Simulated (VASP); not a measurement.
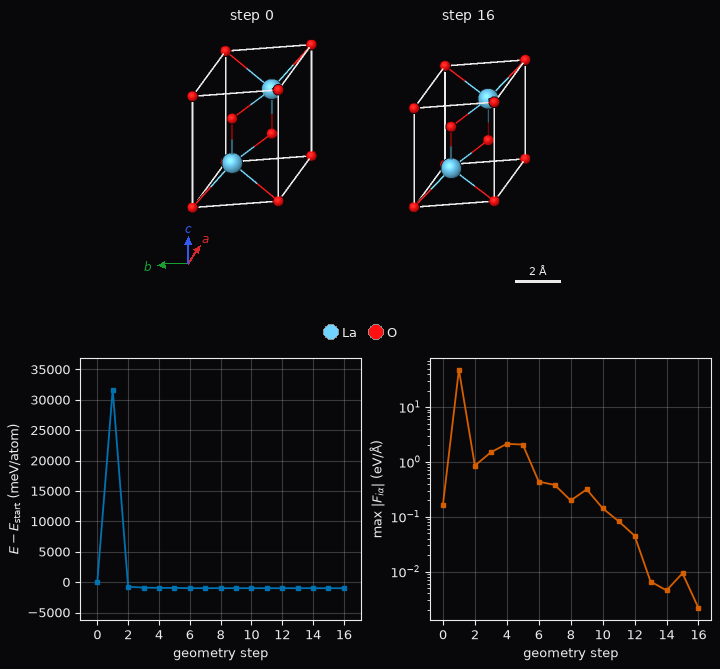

First and last geometry of a relaxation of crystalline La₂O₃ (a generated structure, set up in P-3m1), with the history of the run. Style: ball-and-stick. Shown: the cell of the calculation, from a free direction.

The run lets cell and atoms move.

All numbers below come from Kohn-Sham DFT of a periodic cell, PBE, VASP PAW PBE potentials, recommended (VASP 6.6.1).

Input file:
```
  ALGO = Normal
  EDIFF = 1E-7
  EDIFFG = -0.005
  ENCUT = 230
  GGA = PE
  IBRION = 2
  ISIF = 3
  ISMEAR = 0
  KPAR = 2
  LASPH = T
  LCHARG = F
  LREAL = F
  LWAVE = F
  NELM = 120
  NSW = 40
  PREC = Accurate
  SIGMA = 0.02
```

Launched with:
```bash
cat potpaw_PBE.64/La/POTCAR potpaw_PBE.64/O/POTCAR > POTCAR
mpirun -np 2 vasp_std > vasp.out
```

> What do the curves and the structures tell?

It converged. The largest moves relative to the cell, 0.081 Å, are those of La atoms. Largest moves by element: La 0.081 Å, O 0.023 Å. The drawn cell changes as follows: a = b 3.920 → 3.664 Å (−6.5 %), c 6.100 → 5.424 Å (−11.1 %); the volume changes by −22.3 %. Some distances before and after: La–La 3.749 → 3.272 Å, La–O 2.712 → 2.456 Å, La–O 2.440 → 2.273 Å, La–O 2.361 → 2.215 Å. Among the angles between lasting bonds that change: La–O–La 92.6° → 96.5°, La–O–La 87.4° → 83.5°. The space group stays P-3m1 (No. 164). After 16 geometry steps the energy has fallen by 999 meV per atom. Largest force component: 0.17 eV/Å at the start, 0.0022 eV/Å at the end. The pressure goes from −77.35 to 0.00 GPa. At step 1 the optimiser overshot: the energy rose above the start, and later steps came back. The volume changes by over a tenth within one run on a fixed set of plane waves, so the end point should be relaxed again from the new cell.

The PBE cell relaxation behind this (5 atoms in its input) needed 7.6 min on 2 MPI ranks of Intel Xeon Platinum 8375C (Ice Lake). The host was shared with other jobs.

A closer look at the VASP input:

There is a fault in the input of the VASP run above. ENCUT = 230 eV lies below the default cutoff (ENMAX) of the O potential. An incomplete basis shows most in the stress, where it acts as a false pressure (Pulay stress), and so also in a relaxed cell. The usual choice for stresses is about 1.3 times the largest ENMAX.

So the calculation was run again with this line in the INCAR, and nothing else changed:

```
ENCUT = 520
```

|  | first run | second run |
| --- | --- | --- |
| relaxed volume per atom (Å³) | 12.61 | 16.60 |
| relaxed length of the first cell vector (Å) | 3.664 | 3.937 |
| relaxed length of the third cell vector (Å) | 5.424 | 6.181 |
| gap on the k mesh (eV) | 3.95 | 3.85 |

With the change the relaxed volume per atom grows by 3.99 Å³ (32 %) and the gap falls by 0.10 eV. As far as this setting goes, the second run's values are the better ones. The other settings and the input cell are as before, and weren't tested. The table's cell vectors are those of the input file, which needn't be the axes named or drawn above.

Both runs used VASP 6.6.1, the later one in a build with local bug fixes that don't change this comparison. The second took 6.2 min on one core of an Intel Xeon 6975P-C, on a shared host.
